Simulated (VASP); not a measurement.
# Geometry relaxation, with input and output: HfGe (part 3 of 4)

The same run, continued: HfGe (P1, 8 atoms in the cell); Kohn-Sham DFT of a periodic cell, PBE, VASP PAW PBE potentials, recommended, no spin polarisation (VASP 6.6.1); cutoff 520 eV, 6×6×3 k-mesh, Gaussian smearing of 0.15 eV. The structure was built on a prototype by a generator; it need not be a known phase.

Geometry of the input (Å; fractional positions):
```
1.7988  -5.0208  -0.0166
1.9779  5.0875  0.0743
0.1196  0.0702  7.7465
Hf 0.8549  0.1281  0.3725
Hf 0.8600  0.1244  0.8730
Hf 0.1492  0.8727  0.1188
Hf 0.1266  0.8488  0.6362
Ge 0.5723  0.4076  0.3863
Ge 0.5904  0.4144  0.8728
Ge 0.4242  0.5925  0.1317
Ge 0.4082  0.5989  0.6371
```

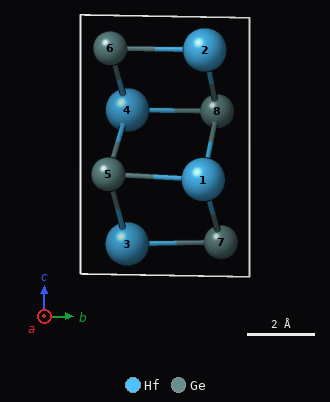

**Figure 1.** The input geometry (ball-and-stick view of the cell of the calculation, set on other vectors, along the a axis; atoms are numbered from 1 in the order of the input).

Parts of OUTCAR, continued
```
  FREE ENERGIE OF THE ION-ELECTRON SYSTEM (eV)
  ---------------------------------------------------
  free  energy   TOTEN  =       -62.6154162883 eV

  energy  without entropy=      -62.5756353176  energy(sigma->0) =      -62.59552580

[... ionic steps 4 to 18 ...]

--------------------------------------- Ionic step       19  -------------------------------------------

 number of electron      95.9999904 magnetization

------------------------ aborting loop because EDIFF is reached ----------------------------------------

  FORCE on cell =-STRESS in cart. coord.  units (eV):
  Direction    XX          YY          ZZ          XY          YZ          ZX
  --------------------------------------------------------------------------------------
  -------------------------------------------------------------------------------------
  Total       -0.1535736     -0.2215536     -0.1275771      0.0530365     -0.0011181     -0.0503377
  in kB       -1.6609778     -2.3962176     -1.3798131      0.5736168     -0.0120926     -0.5444279
  external PRESSURE =      -1.8123362 kB  Pullay stress =       0.0000000 kB

 VOLUME and BASIS-vectors are now :
 -----------------------------------------------------------------------------
  energy-cutoff  :      520.00
  volume of cell :      148.14
      direct lattice vectors                 reciprocal lattice vectors
     1.882820477 -5.031444155 -0.000440981     0.265636034 -0.099346229 -0.000068320
     1.881107066  5.029780675  0.001111588     0.265723891  0.099436744 -0.000089592
     0.002324887  0.000836167  7.823501145    -0.000022782 -0.000019728  0.127820020

 POSITION                                       TOTAL-FORCE (eV/Angst)
 -----------------------------------------------------------------------------------
      1.87671     -3.60509      2.95968         0.005875      0.013068     -0.002022
      1.87781     -3.60900      6.87515         0.005433      0.004325     -0.010598
      1.87605      3.60253      1.00870        -0.017365      0.010813      0.001784
      1.87788      3.61410      4.91652        -0.021479     -0.019652      0.021729
      1.87693     -0.90540      2.96290         0.008336     -0.024894     -0.019899
      1.87688     -0.91163      6.87421         0.018998     -0.005713     -0.016934
      1.87480      0.90398      1.00441         0.007309      0.018099      0.011645
      1.87763      0.91623      4.91654        -0.007107      0.003954      0.014295
 -----------------------------------------------------------------------------------
    total drift:                               -0.007168      0.003338      0.042271

  FREE ENERGIE OF THE ION-ELECTRON SYSTEM (eV)
  ---------------------------------------------------
  free  energy   TOTEN  =       -62.7265719018 eV

  energy  without entropy=      -62.6886001524  energy(sigma->0) =      -62.70758603

--------------------------------------- Ionic step       20  -------------------------------------------

 number of electron      95.9999902 magnetization

------------------------ aborting loop because EDIFF is reached ----------------------------------------

  FORCE on cell =-STRESS in cart. coord.  units (eV):
  Direction    XX          YY          ZZ          XY          YZ          ZX
  --------------------------------------------------------------------------------------
  -------------------------------------------------------------------------------------
  Total       -0.1428348     -0.2109402     -0.0986624      0.0498156     -0.0047677     -0.0446194
  in kB       -1.5462712     -2.2835516     -1.0680781      0.5392833     -0.0516130     -0.4830315
  external PRESSURE =      -1.6326336 kB  Pullay stress =       0.0000000 kB

 VOLUME and BASIS-vectors are now :
 -----------------------------------------------------------------------------
  energy-cutoff  :      520.00
  volume of cell :      148.00
      direct lattice vectors                 reciprocal lattice vectors
     1.881994360 -5.029632144 -0.000166272     0.265734146 -0.099388943 -0.000086047
     1.880586153  5.028083138  0.001039070     0.265816015  0.099463389 -0.000100472
     0.002744541  0.000566284  7.821751382    -0.000029663 -0.000015326  0.127848616

 POSITION                                       TOTAL-FORCE (eV/Angst)
 -----------------------------------------------------------------------------------
      1.87617     -3.60385      2.95848         0.005401      0.011189      0.004387
      1.87755     -3.60922      6.87390         0.002072      0.017987     -0.006253
      1.87511      3.60091      1.00893        -0.005299      0.009620     -0.003230
      1.87729      3.61443      4.91527        -0.016803     -0.030614      0.023189
      1.87648     -0.90521      2.96206         0.004198     -0.021680     -0.010827
      1.87678     -0.91255      6.87304         0.012935      0.004612     -0.020072
      1.87446      0.90299      1.00446         0.003094      0.024659      0.004808
      1.87716      0.91759      4.91572        -0.005597     -0.015773      0.007999
 -----------------------------------------------------------------------------------
    total drift:                               -0.007035      0.015642      0.041493

  FREE ENERGIE OF THE ION-ELECTRON SYSTEM (eV)
  ---------------------------------------------------
  free  energy   TOTEN  =       -62.7268174440 eV

  energy  without entropy=      -62.6889397064  energy(sigma->0) =      -62.70787858

--------------------------------------- Ionic step       21  -------------------------------------------

 number of electron      95.9999905 magnetization

 Free energy of the ion-electron system (eV)
  ---------------------------------------------------
  ext. energy  EPLUGINS =         0.00000000
  ---------------------------------------------------
  free energy    TOTEN  =       -62.72721713 eV

  energy without entropy =      -62.68946262  energy(sigma->0) =      -62.70833988

 E-fermi :   6.9080     XC(G=0): -11.7869

 val. band max:        6.9014358370   @ k =   0.5000   0.3333   0.3333
 cond. band min:       6.9192982974   @ k =   0.3333  -0.3333   0.3333
 fundamental gap:      0.0178624604
 Fermi energy:         6.9079726144

 k-point     1 :       0.0000    0.0000    0.0000
  band No.  band energies     occupation
      1     -24.2320      2.00000
      2     -24.1865      2.00000
      3     -24.1845      2.00000
      4     -24.1838      2.00000
      5     -24.1426      2.00000
      6     -24.1153      2.00000
      7     -24.1153      2.00000
      8     -24.1038      2.00000
      9     -24.1038      2.00000
     10     -24.0856      2.00000
     11     -24.0506      2.00000
     12     -23.9911      2.00000
     13     -17.8274      2.00000
     14     -17.8017      2.00000
     15     -17.7712      2.00000
     16     -17.7706      2.00000
     17     -17.7491      2.00000
     18     -17.7437      2.00000
     19     -17.7434      2.00000
     20     -17.7308      2.00000
     21     -17.7256      2.00000
     22     -17.7255      2.00000
     23     -17.7180      2.00000
     24     -17.7024      2.00000
     25     -17.7000      2.00000
     26     -17.6802      2.00000
     27     -17.6800      2.00000
     28     -17.6755      2.00000
     29     -17.6614      2.00000
     30     -17.6556      2.00000
     31     -17.6554      2.00000
     32     -17.6396      2.00000
     33      -5.4557      2.00000
     34      -2.9637      2.00000
     35      -2.9571      2.00000
     36      -1.3294      2.00000
     37       2.6210      2.00000
     38       2.6249      2.00000
     39       2.8813      2.00000
     40       4.3732      2.00000
     41       4.3786      2.00000
     42       4.3795      2.00000
     43       4.3814      2.00000
     44       4.5637      2.00000
     45       4.5726      2.00000
     46       4.8211      2.00000
     47       6.2137      2.00000
     48       6.8815      1.19715
     49       7.0640      0.14120
     50       8.2621      0.00000
     51       8.7513      0.00000
     52       8.8129      0.00000
     53       9.2088      0.00000
     54       9.2239      0.00000
     55       9.2254      0.00000
     56       9.6495      0.00000
     57       9.9110      0.00000

 k-point     2 :       0.1667    0.0000    0.0000
  band No.  band energies     occupation
      1     -24.2267      2.00000
      2     -24.1998      2.00000
      3     -24.1996      2.00000
      4     -24.1779      2.00000
      5     -24.1683      2.00000
      6     -24.1255      2.00000
      7     -24.1254      2.00000
      8     -24.1051      2.00000
      9     -24.0923      2.00000
     10     -24.0921      2.00000
     11     -24.0580      2.00000
     12     -23.9941      2.00000
     13     -17.8273      2.00000
     14     -17.7983      2.00000
     15     -17.7704      2.00000
     16     -17.7699      2.00000
     17     -17.7443      2.00000
     18     -17.7440      2.00000
     19     -17.7438      2.00000
     20     -17.7294      2.00000
     21     -17.7292      2.00000
     22     -17.7283      2.00000
     23     -17.7184      2.00000
     24     -17.6990      2.00000
     25     -17.6981      2.00000
     26     -17.6812      2.00000
     27     -17.6810      2.00000
     28     -17.6772      2.00000
     29     -17.6580      2.00000
     30     -17.6537      2.00000
     31     -17.6536      2.00000
     32     -17.6402      2.00000
     33      -5.1301      2.00000
     34      -2.8455      2.00000
     35      -2.8392      2.00000
     36      -1.1230      2.00000
     37       2.2531      2.00000
     38       2.6570      2.00000
     39       2.6609      2.00000
     40       4.0656      2.00000
     41       4.0682      2.00000
     42       4.2547      2.00000
     43       4.3493      2.00000
     44       4.5773      2.00000
     45       4.5936      2.00000
     46       4.5976      2.00000
     47       6.3438      2.00000
     48       6.4546      1.99998
     49       6.9749      0.52825
     50       7.2024      0.00551
     51       8.5898      0.00000
     52       9.0603      0.00000
     53       9.0611      0.00000
     54       9.4376      0.00000
     55       9.8069      0.00000
     56       9.8297      0.00000
     57       9.9807      0.00000

 k-point     3 :       0.3333    0.0000    0.0000
  band No.  band energies     occupation
      1     -24.2325      2.00000
      2     -24.2293      2.00000
      3     -24.2291      2.00000
      4     -24.2177      2.00000
      5     -24.1576      2.00000
      6     -24.1411      2.00000
      7     -24.1410      2.00000
      8     -24.1215      2.00000
      9     -24.0777      2.00000
     10     -24.0747      2.00000
     11     -24.0738      2.00000
     12     -24.0077      2.00000
     13     -17.8270      2.00000
     14     -17.7910      2.00000
     15     -17.7688      2.00000
     16     -17.7682      2.00000
     17     -17.7455      2.00000
     18     -17.7453      2.00000
     19     -17.7367      2.00000
     20     -17.7364      2.00000
     21     -17.7338      2.00000
     22     -17.7235      2.00000
     23     -17.7189      2.00000
     24     -17.6974      2.00000
     25     -17.6893      2.00000
     26     -17.6827      2.00000
     27     -17.6825      2.00000
     28     -17.6808      2.00000
     29     -17.6514      2.00000
     30     -17.6501      2.00000
     31     -17.6500      2.00000
     32     -17.6415      2.00000
     33      -4.3421      2.00000
     34      -2.5983      2.00000
     35      -2.5926      2.00000
     36      -0.6924      2.00000
     37       1.3756      2.00000
     38       2.6728      2.00000
     39       2.6754      2.00000
     40       3.0342      2.00000
     41       3.5947      2.00000
     42       3.6199      2.00000
     43       3.6218      2.00000
     44       4.1570      2.00000
     45       4.9887      2.00000
     46       4.9910      2.00000
     47       5.6251      2.00000
     48       6.9009      1.05298
     49       7.2248      0.00282
     50       7.5103      0.00000
     51       8.6305      0.00000
     52       8.6945      0.00000
     53       8.6963      0.00000
     54       8.7967      0.00000
     55       9.7568      0.00000
     56       9.7593      0.00000
     57      10.2164      0.00000

 k-point     4 :       0.5000   -0.0000    0.0000
  band No.  band energies     occupation
      1     -24.2454      2.00000
      2     -24.2447      2.00000
      3     -24.2445      2.00000
      4     -24.2423      2.00000
      5     -24.1465      2.00000
      6     -24.1463      2.00000
      7     -24.1420      2.00000
      8     -24.1140      2.00000
      9     -24.0921      2.00000
     10     -24.0677      2.00000
     11     -24.0671      2.00000
     12     -24.0198      2.00000
     13     -17.8267      2.00000
     14     -17.7872      2.00000
     15     -17.7678      2.00000
     16     -17.7672      2.00000
     17     -17.7470      2.00000
     18     -17.7468      2.00000
     19     -17.7394      2.00000
     20     -17.7393      2.00000
     21     -17.7292      2.00000
     22     -17.7205      2.00000
     23     -17.7197      2.00000
     24     -17.6968      2.00000
     25     -17.6849      2.00000
     26     -17.6835      2.00000
     27     -17.6831      2.00000
     28     -17.6825      2.00000
     29     -17.6488      2.00000
     30     -17.6484      2.00000
     31     -17.6475      2.00000
     32     -17.6423      2.00000
     33      -3.8245      2.00000
     34      -2.4682      2.00000
     35      -2.4629      2.00000
     36      -0.5536      2.00000
     37       1.1555      2.00000
     38       2.2271      2.00000
     39       2.6486      2.00000
     40       2.6497      2.00000
     41       3.2968      2.00000
     42       3.4720      2.00000
     43       3.4732      2.00000
     44       3.8764      2.00000
     45       5.0717      2.00000
     46       5.0728      2.00000
     47       5.2757      2.00000
     48       6.8230      1.57713
     49       7.8505      0.00000
     50       7.8660      0.00000
     51       8.5485      0.00000
     52       9.2564      0.00000
     53       9.2575      0.00000
     54       9.5979      0.00000
     55       9.6016      0.00000
     56       9.7455      0.00000
     57       9.7881      0.00000

 k-point     5 :       0.0000    0.1667    0.0000
  band No.  band energies     occupation
      1     -24.2268      2.00000
      2     -24.1997      2.00000
      3     -24.1996      2.00000
      4     -24.1779      2.00000
      5     -24.1683      2.00000
      6     -24.1255      2.00000
      7     -24.1253      2.00000
      8     -24.1051      2.00000
      9     -24.0924      2.00000
     10     -24.0922      2.00000
     11     -24.0580      2.00000
     12     -23.9941      2.00000
     13     -17.8273      2.00000
     14     -17.7982      2.00000
     15     -17.7704      2.00000
     16     -17.7699      2.00000
     17     -17.7443      2.00000
     18     -17.7440      2.00000
     19     -17.7438      2.00000
     20     -17.7293      2.00000
     21     -17.7292      2.00000
     22     -17.7283      2.00000
     23     -17.7184      2.00000
     24     -17.6990      2.00000
     25     -17.6981      2.00000
     26     -17.6812      2.00000
     27     -17.6810      2.00000
     28     -17.6772      2.00000
     29     -17.6580      2.00000
     30     -17.6537      2.00000
     31     -17.6536      2.00000
     32     -17.6401      2.00000
     33      -5.1300      2.00000
     34      -2.8454      2.00000
     35      -2.8390      2.00000
     36      -1.1230      2.00000
     37       2.2527      2.00000
     38       2.6568      2.00000
     39       2.6608      2.00000
     40       4.0652      2.00000
     41       4.0678      2.00000
     42       4.2544      2.00000
     43       4.3514      2.00000
     44       4.5746      2.00000
     45       4.5942      2.00000
     46       4.5982      2.00000
     47       6.3428      2.00000
     48       6.4536      1.99998
     49       6.9756      0.52353
     50       7.2043      0.00522
     51       8.5920      0.00000
     52       9.0612      0.00000
     53       9.0619      0.00000
     54       9.4347      0.00000
     55       9.8073      0.00000
     56       9.8078      0.00000
     57       9.9809      0.00000

 [... the levels of 18 k-points are left out ...]

 k-point    24 :       0.5000   -0.0000    0.3333
  band No.  band energies     occupation
      1     -24.2522      2.00000
      2     -24.2461      2.00000
      3     -24.2330      2.00000
      4     -24.2199      2.00000
      5     -24.1758      2.00000
      6     -24.1486      2.00000
      7     -24.1398      2.00000
      8     -24.1341      2.00000
      9     -24.0745      2.00000
     10     -24.0669      2.00000
     11     -24.0526      2.00000
     12     -24.0293      2.00000
     13     -17.8187      2.00000
     14     -17.7968      2.00000
     15     -17.7815      2.00000
     16     -17.7658      2.00000
     17     -17.7456      2.00000
     18     -17.7401      2.00000
     19     -17.7365      2.00000
     20     -17.7291      2.00000
     21     -17.7245      2.00000
     22     -17.7215      2.00000
     23     -17.7204      2.00000
     24     -17.7039      2.00000
     25     -17.6900      2.00000
     26     -17.6889      2.00000
     27     -17.6797      2.00000
     28     -17.6782      2.00000
     29     -17.6484      2.00000
     30     -17.6477      2.00000
     31     -17.6472      2.00000
     32     -17.6442      2.00000
     33      -3.6662      2.00000
     34      -3.2012      2.00000
     35      -1.5568      2.00000
     36      -0.7795      2.00000
     37       1.2309      2.00000
     38       1.8917      2.00000
     39       2.5337      2.00000
     40       2.8946      2.00000
     41       3.3044      2.00000
     42       3.3282      2.00000
     43       3.5741      2.00000
     44       3.6305      2.00000
     45       4.9022      2.00000
     46       5.2147      2.00000
     47       5.6111      2.00000
     48       6.3478      2.00000
     49       7.9669      0.00000
     50       8.2132      0.00000
     51       8.5591      0.00000
     52       8.7352      0.00000
     53       9.0267      0.00000
     54       9.2241      0.00000
     55       9.8521      0.00000
     56      10.0362      0.00000
     57      10.0991      0.00000

 [... further k-points ...]

------------------------ aborting loop because EDIFF is reached ----------------------------------------

  FORCE on cell =-STRESS in cart. coord.  units (eV):
  Direction    XX          YY          ZZ          XY          YZ          ZX
  --------------------------------------------------------------------------------------
  -------------------------------------------------------------------------------------
  Total       -0.1140283     -0.0504623     -0.0766762      0.0358901     -0.0097918      0.0282760
  in kB       -1.2350326     -0.5465535     -0.8304744      0.3887236     -0.1060540      0.3062553
  external PRESSURE =      -0.8706868 kB  Pullay stress =       0.0000000 kB

 VOLUME and BASIS-vectors are now :
 -----------------------------------------------------------------------------
  energy-cutoff  :      520.00
  volume of cell :      147.93
      direct lattice vectors                 reciprocal lattice vectors
     1.880998487 -5.027373250 -0.000938833     0.265763389 -0.099475301 -0.000000572
     1.881424330  5.026511101  0.000655860     0.265808971  0.099452789 -0.000022679
     0.000342133  0.000869092  7.821196178     0.000009612 -0.000020280  0.127857682

 POSITION                                       TOTAL-FORCE (eV/Angst)
 -----------------------------------------------------------------------------------
      1.87458     -3.60164      2.95907         0.001836     -0.000530     -0.003422
      1.87450     -3.60426      6.87235         0.004138     -0.005523     -0.010482
      1.87594      3.60097      1.00746        -0.014270      0.014786      0.000975
      1.87624      3.60941      4.91559        -0.014869     -0.009318      0.012757
      1.87533     -0.90509      2.96137         0.005551     -0.010578     -0.017709
      1.87451     -0.90954      6.87076         0.013657      0.001938     -0.004033
      1.87391      0.90520      1.00367         0.008989      0.005582      0.010509
      1.87569      0.91400      4.91476        -0.005031      0.003641      0.011405
 -----------------------------------------------------------------------------------
    total drift:                               -0.008219     -0.001919      0.052117

  FREE ENERGIE OF THE ION-ELECTRON SYSTEM (eV)
  ---------------------------------------------------
  free  energy   TOTEN  =       -62.7272171338 eV

  energy  without entropy=      -62.6894626175  energy(sigma->0) =      -62.70833988

 reached required accuracy - stopping structural energy minimisation
```

(Continued in part 4 of 4.)

Run time: the PBE cell relaxation behind this (8 atoms in its input) took 16 min on 4 MPI ranks of Intel Xeon Platinum 8488C (Sapphire Rapids). The command was `mpirun -np 4 vasp_std > vasp.out`. The host was shared, so the time is rough.

A second look at the settings:

The output of the VASP run above holds a warning:

```
You have a (more or less) 'small supercell' and for smaller cells
it is recommended to use the reciprocal-space projection scheme!
The real-space optimization is not efficient for small cells and it
is also less accurate ...
Therefore, set LREAL=.FALSE. in the INCAR file.
```

LREAL = Auto evaluates the projectors on a real-space grid. That approximation is meant to save time in large cells, and LREAL = .FALSE. avoids its error.

The run was repeated with this line in the INCAR, all else as before:

```
LREAL = .FALSE.
```

The warning no longer appears.

|  | first run | second run |
| --- | --- | --- |
| energy per atom, σ → 0 (eV) | -7.8385 | -7.8381 |
| relaxed volume per atom (Å³) | 18.49 | 18.44 |

Here the values hardly move, which could only be known by checking.

Both runs used VASP 6.6.1, the later one in a build with local bug fixes. The second took 89 min on one core of an Intel Xeon Platinum 8375C, on a shared host.
